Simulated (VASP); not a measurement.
## Electronic-structure run of AlIn3N4 (part 2 of 2)

AlIn3N4 (Cm, 8 atoms in the cell); Kohn-Sham DFT of a periodic cell, LDA, VASP PAW LDA potentials, recommended, no spin polarisation (VASP 6.6.1); cutoff 300 eV, 5×3×5 k-mesh, Gaussian smearing of 0.02 eV. 

Geometry of the input (Å; fractional positions):
```
-3.3096  0.0000  0.0000
0.0000  5.7528  -0.0125
1.6548  -2.8647  -5.3875
Al 0.7489  0.4124  0.4978
In 0.2504  0.9230  0.5008
In 0.0061  0.3359  0.0122
In 0.4905  0.8251  0.9809
N  0.5772  0.2348  0.1543
N  0.0601  0.7302  0.1201
N  0.8121  0.1740  0.6242
N  0.2948  0.6044  0.5896
```

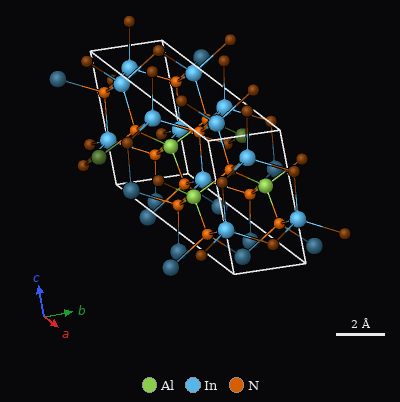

The structure (ball-and-stick view of the cell 2 times as large as that of the calculation, set on its symmetry axes, seen slightly off an axis; neighbours outside the cell are drawn fainter). An atom can appear more than once, as a periodic image.

**Parts of OUTCAR, continued**
```
 Free energy of the ion-electron system (eV)
  ---------------------------------------------------
  ext. energy  EPLUGINS =         0.00000000
  ---------------------------------------------------
  free energy    TOTEN  =       -52.70568872 eV

  energy without entropy =      -52.70568872  energy(sigma->0) =      -52.70568872

 E-fermi :   7.7577     XC(G=0): -11.6763

 val. band max:        7.6378234180   @ k =   0.0000   0.0000   0.0000
 cond. band min:       8.2562788513   @ k =   0.0000   0.0000   0.0000
 fundamental gap:      0.6184554333
 Fermi energy:         7.7576836558

 k-point     1 :       0.0000    0.0000    0.0000
  band No.  band energies     occupation
      1      -7.9556      2.00000
      2      -7.8420      2.00000
      3      -7.3738      2.00000
      4      -7.1212      2.00000
      5      -5.8902      2.00000
      6      -5.8129      2.00000
      7      -5.7819      2.00000
      8      -5.7267      2.00000
      9      -5.6525      2.00000
     10      -5.5444      2.00000
     11      -5.5067      2.00000
     12      -5.4417      2.00000
     13      -5.4177      2.00000
     14      -5.2593      2.00000
     15      -5.2073      2.00000
     16      -5.1641      2.00000
     17      -4.1984      2.00000
     18      -4.0587      2.00000
     19      -3.2788      2.00000
     20       0.9589      2.00000
     21       1.4450      2.00000
     22       1.5477      2.00000
     23       5.1482      2.00000
     24       5.3937      2.00000
     25       5.8395      2.00000
     26       5.9465      2.00000
     27       6.4665      2.00000
     28       6.6377      2.00000
     29       7.3888      2.00000
     30       7.4874      2.00000
     31       7.6378      2.00000
     32       8.2563      0.00000
     33      11.2925      0.00000
     34      11.4915      0.00000
     35      11.5089      0.00000
     36      14.6625      0.00000
     37      15.1479      0.00000

 k-point     2 :       0.2000    0.0000    0.0000
  band No.  band energies     occupation
      1      -7.8424      2.00000
      2      -7.7527      2.00000
      3      -7.3718      2.00000
      4      -7.1002      2.00000
      5      -5.8028      2.00000
      6      -5.7466      2.00000
      7      -5.6847      2.00000
      8      -5.6387      2.00000
      9      -5.6115      2.00000
     10      -5.5528      2.00000
     11      -5.5031      2.00000
     12      -5.4656      2.00000
     13      -5.4023      2.00000
     14      -5.3354      2.00000
     15      -5.2813      2.00000
     16      -5.1850      2.00000
     17      -4.0516      2.00000
     18      -3.8007      2.00000
     19      -3.0418      2.00000
     20       1.4747      2.00000
     21       1.7299      2.00000
     22       1.9434      2.00000
     23       3.7874      2.00000
     24       4.5641      2.00000
     25       5.0727      2.00000
     26       5.4695      2.00000
     27       5.6711      2.00000
     28       6.0306      2.00000
     29       6.4348      2.00000
     30       7.1474      2.00000
     31       7.2506      2.00000
     32       9.9085      0.00000
     33      12.1968      0.00000
     34      12.4118      0.00000
     35      12.9578      0.00000
     36      14.3875      0.00000
     37      14.8238      0.00000

 k-point     3 :       0.4000    0.0000    0.0000
  band No.  band energies     occupation
      1      -7.8254      2.00000
      2      -7.5786      2.00000
      3      -7.4114      2.00000
      4      -7.0293      2.00000
      5      -5.7491      2.00000
      6      -5.7303      2.00000
      7      -5.6820      2.00000
      8      -5.6036      2.00000
      9      -5.5075      2.00000
     10      -5.4868      2.00000
     11      -5.4486      2.00000
     12      -5.3841      2.00000
     13      -5.3230      2.00000
     14      -5.3021      2.00000
     15      -5.2641      2.00000
     16      -4.6666      2.00000
     17      -3.9066      2.00000
     18      -3.4336      2.00000
     19      -2.9108      2.00000
     20       1.9323      2.00000
     21       2.2772      2.00000
     22       2.3755      2.00000
     23       3.0609      2.00000
     24       3.3467      2.00000
     25       4.0401      2.00000
     26       4.5234      2.00000
     27       4.7379      2.00000
     28       5.3431      2.00000
     29       5.8296      2.00000
     30       6.1511      2.00000
     31       6.6099      2.00000
     32      11.5338      0.00000
     33      12.8104      0.00000
     34      13.0364      0.00000
     35      13.3325      0.00000
     36      14.0866      0.00000
     37      14.3204      0.00000

 k-point     4 :       0.0000    0.3333    0.0000
  band No.  band energies     occupation
      1      -7.8379      2.00000
      2      -7.7710      2.00000
      3      -7.3846      2.00000
      4      -7.0867      2.00000
      5      -5.8665      2.00000
      6      -5.7606      2.00000
      7      -5.7038      2.00000
      8      -5.6562      2.00000
      9      -5.6360      2.00000
     10      -5.5102      2.00000
     11      -5.4994      2.00000
     12      -5.4685      2.00000
     13      -5.4417      2.00000
     14      -5.3145      2.00000
     15      -5.2652      2.00000
     16      -5.2131      2.00000
     17      -4.7484      2.00000
     18      -4.0639      2.00000
     19      -3.7446      2.00000
     20       1.6773      2.00000
     21       2.2092      2.00000
     22       2.8844      2.00000
     23       4.3803      2.00000
     24       4.9906      2.00000
     25       5.2063      2.00000
     26       5.6324      2.00000
     27       6.1700      2.00000
     28       6.3070      2.00000
     29       6.6069      2.00000
     30       7.2221      2.00000
     31       7.3453      2.00000
     32      10.0317      0.00000
     33      11.3500      0.00000
     34      12.1792      0.00000
     35      12.6082      0.00000
     36      13.7154      0.00000
     37      14.9512      0.00000

 k-point     5 :       0.2000    0.3333    0.0000
  band No.  band energies     occupation
      1      -7.8188      2.00000
      2      -7.6607      2.00000
      3      -7.3844      2.00000
      4      -7.0586      2.00000
      5      -5.7759      2.00000
      6      -5.7506      2.00000
      7      -5.6801      2.00000
      8      -5.6104      2.00000
      9      -5.5788      2.00000
     10      -5.5196      2.00000
     11      -5.4924      2.00000
     12      -5.4400      2.00000
     13      -5.3940      2.00000
     14      -5.3408      2.00000
     15      -5.2366      2.00000
     16      -5.1466      2.00000
     17      -4.5407      2.00000
     18      -3.9686      2.00000
     19      -3.3932      2.00000
     20       2.0845      2.00000
     21       2.2936      2.00000
     22       3.0013      2.00000
     23       3.9711      2.00000
     24       4.2957      2.00000
     25       4.4554      2.00000
     26       4.9546      2.00000
     27       5.5430      2.00000
     28       5.9257      2.00000
     29       6.2878      2.00000
     30       6.6772      2.00000
     31       7.0236      2.00000
     32      10.5851      0.00000
     33      12.0044      0.00000
     34      12.7224      0.00000
     35      13.2785      0.00000
     36      14.1614      0.00000
     37      14.8773      0.00000

 [... the levels of 18 k-points are left out ...]

 k-point    24 :       0.0000   -0.3333    0.4000
  band No.  band energies     occupation
      1      -7.8278      2.00000
      2      -7.7516      2.00000
      3      -7.3589      2.00000
      4      -7.1422      2.00000
      5      -5.8128      2.00000
      6      -5.7711      2.00000
      7      -5.7488      2.00000
      8      -5.6590      2.00000
      9      -5.6375      2.00000
     10      -5.5335      2.00000
     11      -5.5006      2.00000
     12      -5.4062      2.00000
     13      -5.3881      2.00000
     14      -5.3068      2.00000
     15      -5.2736      2.00000
     16      -5.2204      2.00000
     17      -4.7966      2.00000
     18      -4.2625      2.00000
     19      -3.6235      2.00000
     20       1.8276      2.00000
     21       2.0708      2.00000
     22       3.2389      2.00000
     23       4.2227      2.00000
     24       4.9626      2.00000
     25       5.1369      2.00000
     26       5.6323      2.00000
     27       6.1690      2.00000
     28       6.2200      2.00000
     29       6.7502      2.00000
     30       6.9893      2.00000
     31       7.2896      2.00000
     32      10.1229      0.00000
     33      10.9166      0.00000
     34      12.3379      0.00000
     35      12.9240      0.00000
     36      14.1208      0.00000
     37      14.8241      0.00000

------------------------ aborting loop because EDIFF is reached ----------------------------------------

  FORCE on cell =-STRESS in cart. coord.  units (eV):
  Direction    XX          YY          ZZ          XY          YZ          ZX
  --------------------------------------------------------------------------------------
  -------------------------------------------------------------------------------------
  Total       -3.3703638     -3.2909767     -3.1003341      0.0000000     -0.0581484      0.0000000
  in kB      -52.5833303    -51.3447589    -48.3704141      0.0000000     -0.9072128      0.0000000
  external PRESSURE =     -50.7661678 kB  Pullay stress =       0.0000000 kB

 VOLUME and BASIS-vectors are now :
 -----------------------------------------------------------------------------
  energy-cutoff  :      300.00
  volume of cell :      102.69
      direct lattice vectors                 reciprocal lattice vectors
    -3.309562314  0.000000000  0.000000000    -0.302154758 -0.000201825 -0.092700808
     0.000000000  5.752839112 -0.012524908     0.000000000  0.173626212 -0.092322888
     1.654781157 -2.864693049 -5.387459304     0.000000000 -0.000403651 -0.185401617

 POSITION                                       TOTAL-FORCE (eV/Angst)
 -----------------------------------------------------------------------------------
     -1.65478      0.94682     -2.68682         0.000000     -0.003110     -0.009085
      0.00000      3.87545     -2.70950         0.000000      0.009173     -0.001963
     -0.00000      1.89748     -0.07018        -0.000000     -0.007028      0.009596
     -0.00000      1.93668     -5.29496         0.000000      0.002477     -0.001492
     -1.65478      0.90881     -0.83448        -0.000000      0.053413      0.046049
      0.00000      3.85659     -0.65632        -0.000000     -0.010765      0.004780
     -1.65478     -0.78704     -3.36504         0.000000     -0.066369     -0.011368
     -0.00000      1.78812     -3.18415         0.000000      0.022209     -0.036517
 -----------------------------------------------------------------------------------
    total drift:                                0.000174      0.000342     -0.001217

  FREE ENERGIE OF THE ION-ELECTRON SYSTEM (eV)
  ---------------------------------------------------
  free  energy   TOTEN  =       -52.7056887211 eV

  energy  without entropy=      -52.7056887211  energy(sigma->0) =      -52.70568872
```

**CONTCAR**
```
AlIn3N4
   1.00000000000000
    -3.3095623136999999    0.0000000000000000    0.0000000000000000
     0.0000000000000000    5.7528391119000002   -0.0125249085000000
     1.6547811568999999   -2.8646930488000000   -5.3874593041000001
  Al              In              N
     1     3     4
Direct
     0.7488796817373924    0.4124476894093760    0.4977593734747927
     0.2503910434320318    0.9230293563971088    0.5007820968640644
     0.0061227888283781    0.3359312706435063    0.0122455676567625
     0.4904565158961063    0.8251041684357574    0.9809130217922188
     0.5771731975128844    0.2348352282743633    0.1543464050257697
     0.0600634865131369    0.7301983563935792    0.1201269830262817
     0.8121006493861245    0.1740187775895308    0.6242012887722481
     0.2948126366939405    0.6044351528567518    0.5896252633878802

  0.00000000E+00  0.00000000E+00  0.00000000E+00
  0.00000000E+00  0.00000000E+00  0.00000000E+00
  0.00000000E+00  0.00000000E+00  0.00000000E+00
  0.00000000E+00  0.00000000E+00  0.00000000E+00
  0.00000000E+00  0.00000000E+00  0.00000000E+00
  0.00000000E+00  0.00000000E+00  0.00000000E+00
  0.00000000E+00  0.00000000E+00  0.00000000E+00
  0.00000000E+00  0.00000000E+00  0.00000000E+00
```

**Key numbers**

```csv
quantity,value
outcome,converged
space group (tolerance 0.01 Å),Cm (8)
electrons treated,62
free energy,−52.7057 eV
gap on the k-point mesh,0.62 eV
gap on the band path,0.62 eV
pressure,−5.08 GPa
largest force (length of the vector),0.071 eV/Å
wall time,82 s (CPU time 2.6 min)
peak memory,0.17 GiB
```

The cell is under a tension of 5.1 GPa at this level, so it is not at its volume of zero pressure.

Hardware: 2 MPI ranks of Intel Xeon Platinum 8559C (Emerald Rapids). The host was shared with other jobs.

A closer look at the VASP input:

A setting needs another look in the VASP run above. ENCUT = 300 eV lies below the default cutoff (ENMAX) of the N potential. An incomplete basis shows most in the stress, where it acts as a false pressure (Pulay stress), and so also in a relaxed cell. The usual choice for stresses is about 1.3 times the largest ENMAX.

So the calculation was run again with this line in the INCAR, all else as before:

```
ENCUT = 520
```

|  | first run | second run |
| --- | --- | --- |
| pressure (GPa) | -5.08 | 12.96 |
| gap on the k mesh (eV) | 0.62 | 0.70 |
| largest force on an atom (eV/Å) | 0.071 | 0.031 |

With the change the pressure rises by 18.04 GPa and the gap rises by 0.08 eV. As far as this setting goes, the second run's values are the better ones. The other settings and the input cell are as before, and weren't tested. The first pressure is no guide to how far the cell lies from equilibrium.

Both runs used VASP 6.6.1, the later one in a build with local bug fixes that don't change this comparison. The second took 11 min on one core of an Intel Xeon Platinum 8375C, on a shared host.

The run was started with:

```sh
cat potpaw_LDA.64/Al/POTCAR potpaw_LDA.64/In_d/POTCAR potpaw_LDA.64/N/POTCAR > POTCAR
mpirun -np 2 vasp_std > vasp.out
```
